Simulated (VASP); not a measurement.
Geometry relaxation of W (part 2 of 2)

Continued. System: W (Im-3m, 1 atom in the cell). Method: Kohn-Sham DFT of a periodic cell, PBE, VASP PAW PBE potentials, recommended, no spin polarisation (VASP 6.6.1); cutoff 200 eV, 18×18×18 k-mesh, Gaussian smearing of 0.1 eV. The structure derives from an entry of the Crystallography Open Database.

Geometry of the input (Å; fractional positions):
```
-1.5823  1.5823  1.5823
1.5823  -1.5823  1.5823
1.5823  1.5823  -1.5823
W  0.0000  0.0000  0.0000
```

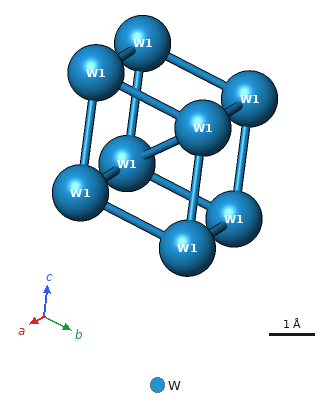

**Figure 1.** The geometry at step 1, counting from 0 (ball-and-stick view of the cell of the calculation, seen slightly off an axis; atoms are numbered from 1 in the order of the input).

Parts of OUTCAR, continued
```
 maximum number of plane-waves:       116
 NGX is ok and might be reduce to    14
   NGX =  7   NGY =  7   NGZ =  7

--------------------------------------- Ionic step        1  -------------------------------------------

 number of electron      13.9999969 magnetization

 Free energy of the ion-electron system (eV)
  ---------------------------------------------------
  ext. energy  EPLUGINS =         0.00000000
  ---------------------------------------------------
  free energy    TOTEN  =       -12.94023531 eV

  energy without entropy =      -12.93677980  energy(sigma->0) =      -12.93850756

------------------------ aborting loop because EDIFF is reached ----------------------------------------

  FORCE on cell =-STRESS in cart. coord.  units (eV):
  Direction    XX          YY          ZZ          XY          YZ          ZX
  --------------------------------------------------------------------------------------
  -------------------------------------------------------------------------------------
  Total       -0.1884343     -0.1884343     -0.1884343      0.0000000     -0.0000000      0.0000000
  in kB      -19.0505309    -19.0505309    -19.0505309      0.0000000     -0.0000000      0.0000000
  external PRESSURE =     -19.0505309 kB  Pullay stress =       0.0000000 kB

 VOLUME and BASIS-vectors are now :
 -----------------------------------------------------------------------------
  energy-cutoff  :      200.00
  volume of cell :       15.85
      direct lattice vectors                 reciprocal lattice vectors
    -1.582345000  1.582345000  1.582345000     0.000000000  0.315986716  0.315986716
     1.582345000 -1.582345000  1.582345000     0.315986716  0.000000000  0.315986716
     1.582345000  1.582345000 -1.582345000     0.315986716  0.315986716  0.000000000

 POSITION                                       TOTAL-FORCE (eV/Angst)
 -----------------------------------------------------------------------------------
      0.00000      0.00000      0.00000        -0.000000      0.000000      0.000000
 -----------------------------------------------------------------------------------
    total drift:                               -0.000000     -0.000000     -0.000000

  FREE ENERGIE OF THE ION-ELECTRON SYSTEM (eV)
  ---------------------------------------------------
  free  energy   TOTEN  =       -12.9402353108 eV

  energy  without entropy=      -12.9367798035  energy(sigma->0) =      -12.93850756

--------------------------------------- Ionic step        2  -------------------------------------------

 number of electron      13.9999986 magnetization

------------------------ aborting loop because EDIFF is reached ----------------------------------------

  FORCE on cell =-STRESS in cart. coord.  units (eV):
  Direction    XX          YY          ZZ          XY          YZ          ZX
  --------------------------------------------------------------------------------------
  -------------------------------------------------------------------------------------
  Total        0.8857764      0.8857764      0.8857764      0.0000000      0.0000000     -0.0000000
  in kB       92.0384428     92.0384428     92.0384428      0.0000000      0.0000000     -0.0000000
  external PRESSURE =      92.0384428 kB  Pullay stress =       0.0000000 kB

 VOLUME and BASIS-vectors are now :
 -----------------------------------------------------------------------------
  energy-cutoff  :      200.00
  volume of cell :       15.42
      direct lattice vectors                 reciprocal lattice vectors
    -1.567960578  1.567960578  1.567960578     0.000000000  0.318885568  0.318885568
     1.567960578 -1.567960578  1.567960578     0.318885568  0.000000000  0.318885568
     1.567960578  1.567960578 -1.567960578     0.318885568  0.318885568  0.000000000

 POSITION                                       TOTAL-FORCE (eV/Angst)
 -----------------------------------------------------------------------------------
      3.13592      0.00000      0.00000         0.000000      0.000000      0.000000
 -----------------------------------------------------------------------------------
    total drift:                                0.000000     -0.000000     -0.000000

  FREE ENERGIE OF THE ION-ELECTRON SYSTEM (eV)
  ---------------------------------------------------
  free  energy   TOTEN  =       -12.9307814697 eV

  energy  without entropy=      -12.9274224288  energy(sigma->0) =      -12.92910195

--------------------------------------- Ionic step        3  -------------------------------------------

 number of electron      13.9999971 magnetization

 Free energy of the ion-electron system (eV)
  ---------------------------------------------------
  ext. energy  EPLUGINS =         0.00000000
  ---------------------------------------------------
  free energy    TOTEN  =       -12.94069805 eV

  energy without entropy =      -12.93726678  energy(sigma->0) =      -12.93898241

 E-fermi :  11.5268     XC(G=0): -13.6752

 val. band max:       11.5264560314   @ k =  -0.1667   0.1667   0.0556
 cond. band min:      11.5412875726   @ k =   0.5000   0.5000   0.2222
 fundamental gap:      0.0148315411
 Fermi energy:        11.5267679575

 k-point     1 :       0.0000    0.0000    0.0000
  band No.  band energies     occupation
      1     -62.6550      2.00000
      2     -26.2250      2.00000
      3     -26.2250      2.00000
      4     -26.2250      2.00000
      5       1.8521      2.00000
      6      10.3325      2.00000
      7      10.3325      2.00000
      8      10.3325      2.00000
      9      13.8338      0.00000
     10      13.8338      0.00000
     11      26.1322      0.00000

 k-point     2 :       0.0556    0.0000    0.0000
  band No.  band energies     occupation
      1     -62.6504      2.00000
      2     -26.2675      2.00000
      3     -26.2382      2.00000
      4     -26.2252      2.00000
      5       2.0029      2.00000
      6      10.2411      2.00000
      7      10.3154      2.00000
      8      10.4812      2.00000
      9      13.6859      0.00000
     10      13.8366      0.00000
     11      26.2621      0.00000

 k-point     3 :       0.1111    0.0000    0.0000
  band No.  band energies     occupation
      1     -62.6386      2.00000
      2     -26.3891      2.00000
      3     -26.2760      2.00000
      4     -26.2257      2.00000
      5       2.4382      2.00000
      6       9.9788      2.00000
      7      10.1932      2.00000
      8      10.8952      2.00000
      9      13.3618      0.00000
     10      13.8269      0.00000
     11      26.5875      0.00000

 k-point     4 :       0.1667    0.0000    0.0000
  band No.  band energies     occupation
      1     -62.6203      2.00000
      2     -26.5720      2.00000
      3     -26.3338      2.00000
      4     -26.2265      2.00000
      5       3.1040      2.00000
      6       9.6107      2.00000
      7       9.9919      2.00000
      8      11.5851      0.40978
      9      13.1150      0.00000
     10      13.8602      0.00000
     11      26.8784      0.00000

 k-point     5 :       0.2222    0.0000    0.0000
  band No.  band energies     occupation
      1     -62.5982      2.00000
      2     -26.7910      2.00000
      3     -26.4039      2.00000
      4     -26.2278      2.00000
      5       3.8919      2.00000
      6       9.1812      2.00000
      7       9.7351      2.00000
      8      12.5215      0.00000
      9      13.1157      0.00000
     10      13.9322      0.00000
     11      26.7113      0.00000

 [... the levels of 18 k-points are left out ...]

 k-point    24 :       0.3889    0.1111    0.0000
  band No.  band energies     occupation
      1     -62.5170      2.00000
      2     -27.4526      2.00000
      3     -26.6847      2.00000
      4     -26.2902      2.00000
      5       5.6553      2.00000
      6       8.0878      2.00000
      7      10.9416      2.00000
      8      13.5744      0.00000
      9      14.9363      0.00000
     10      18.0057      0.00000
     11      22.5365      0.00000

 [... further k-points ...]

------------------------ aborting loop because EDIFF is reached ----------------------------------------

  FORCE on cell =-STRESS in cart. coord.  units (eV):
  Direction    XX          YY          ZZ          XY          YZ          ZX
  --------------------------------------------------------------------------------------
  -------------------------------------------------------------------------------------
  Total       -0.0009870     -0.0009870     -0.0009870      0.0000000      0.0000000     -0.0000000
  in kB       -0.1002688     -0.1002688     -0.1002688      0.0000000      0.0000000     -0.0000000
  external PRESSURE =      -0.1002688 kB  Pullay stress =       0.0000000 kB

 VOLUME and BASIS-vectors are now :
 -----------------------------------------------------------------------------
  energy-cutoff  :      200.00
  volume of cell :       15.77
      direct lattice vectors                 reciprocal lattice vectors
    -1.579798118  1.579798118  1.579798118     0.000000000  0.316496136  0.316496136
     1.579798118 -1.579798118  1.579798118     0.316496136  0.000000000  0.316496136
     1.579798118  1.579798118 -1.579798118     0.316496136  0.316496136  0.000000000

 POSITION                                       TOTAL-FORCE (eV/Angst)
 -----------------------------------------------------------------------------------
     -0.00000      0.00000      0.00000         0.000000      0.000000      0.000000
 -----------------------------------------------------------------------------------
    total drift:                               -0.000000     -0.000000     -0.000000

  FREE ENERGIE OF THE ION-ELECTRON SYSTEM (eV)
  ---------------------------------------------------
  free  energy   TOTEN  =       -12.9406980485 eV

  energy  without entropy=      -12.9372667753  energy(sigma->0) =      -12.93898241

 reached required accuracy - stopping structural energy minimisation
```

CONTCAR
```
W
   1.00000000000000
    -1.5797981178633995    1.5797981178633995    1.5797981178633995
     1.5797981178633995   -1.5797981178633995    1.5797981178633995
     1.5797981178633995    1.5797981178633995   -1.5797981178633995
  W
     1
Direct
     0.0000000000000000    0.0000000000000000    0.0000000000000000

  0.00000000E+00  0.00000000E+00  0.00000000E+00
```

Trajectory as extended XYZ (Å, eV, eV/Å), 3 frames, from step=0 to step=2
```
1
Lattice="-1.5823 1.5823 1.5823 1.5823 -1.5823 1.5823 1.5823 1.5823 -1.5823" Properties=species:S:1:pos:R:3:forces:R:3 step=0 energy=-12.94024
W     0.0000    0.0000    0.0000    0.0000   0.0000   0.0000
1
Lattice="-1.5680 1.5680 1.5680 1.5680 -1.5680 1.5680 1.5680 1.5680 -1.5680" Properties=species:S:1:pos:R:3:forces:R:3 step=1 energy=-12.93078
W     3.1359    0.0000    0.0000    0.0000   0.0000   0.0000
1
Lattice="-1.5798 1.5798 1.5798 1.5798 -1.5798 1.5798 1.5798 1.5798 -1.5798" Properties=species:S:1:pos:R:3:forces:R:3 step=2 energy=-12.94070
W     0.0000    0.0000    0.0000    0.0000   0.0000   0.0000
```

The PBE cell relaxation behind this took 11 s of wall time on one MPI rank of Intel Xeon Platinum 8488C (Sapphire Rapids). Command: `mpirun -np 1 vasp_std > vasp.out`. The host was shared with other jobs, which can slow a run.

Follow-up:

A setting needs another look in the VASP run above. ENCUT = 200 eV lies below the default cutoff (ENMAX) of the W_sv potential. An incomplete basis shows most in the stress, where it acts as a false pressure (Pulay stress), and so also in a relaxed cell. The usual choice for stresses is about 1.3 times the largest ENMAX.

So the calculation was run again with this line in the INCAR, and nothing else changed:

```
ENCUT = 300
```

|  | first run | second run |
| --- | --- | --- |
| relaxed volume per atom (Å³) | 15.77 | 16.11 |
| relaxed length of the first cell vector (Å) | 2.736 | 2.756 |

With the change the relaxed volume per atom grows by 0.34 Å³ (2.2 %). As far as this setting goes, the second run's values are the better ones. The other settings and the input cell are as before, and weren't tested.

Both runs used VASP 6.6.1, the later one in a build with local bug fixes that don't change this comparison. The second took 25 s on one core of an Intel Xeon Platinum 8375C, on a shared host.
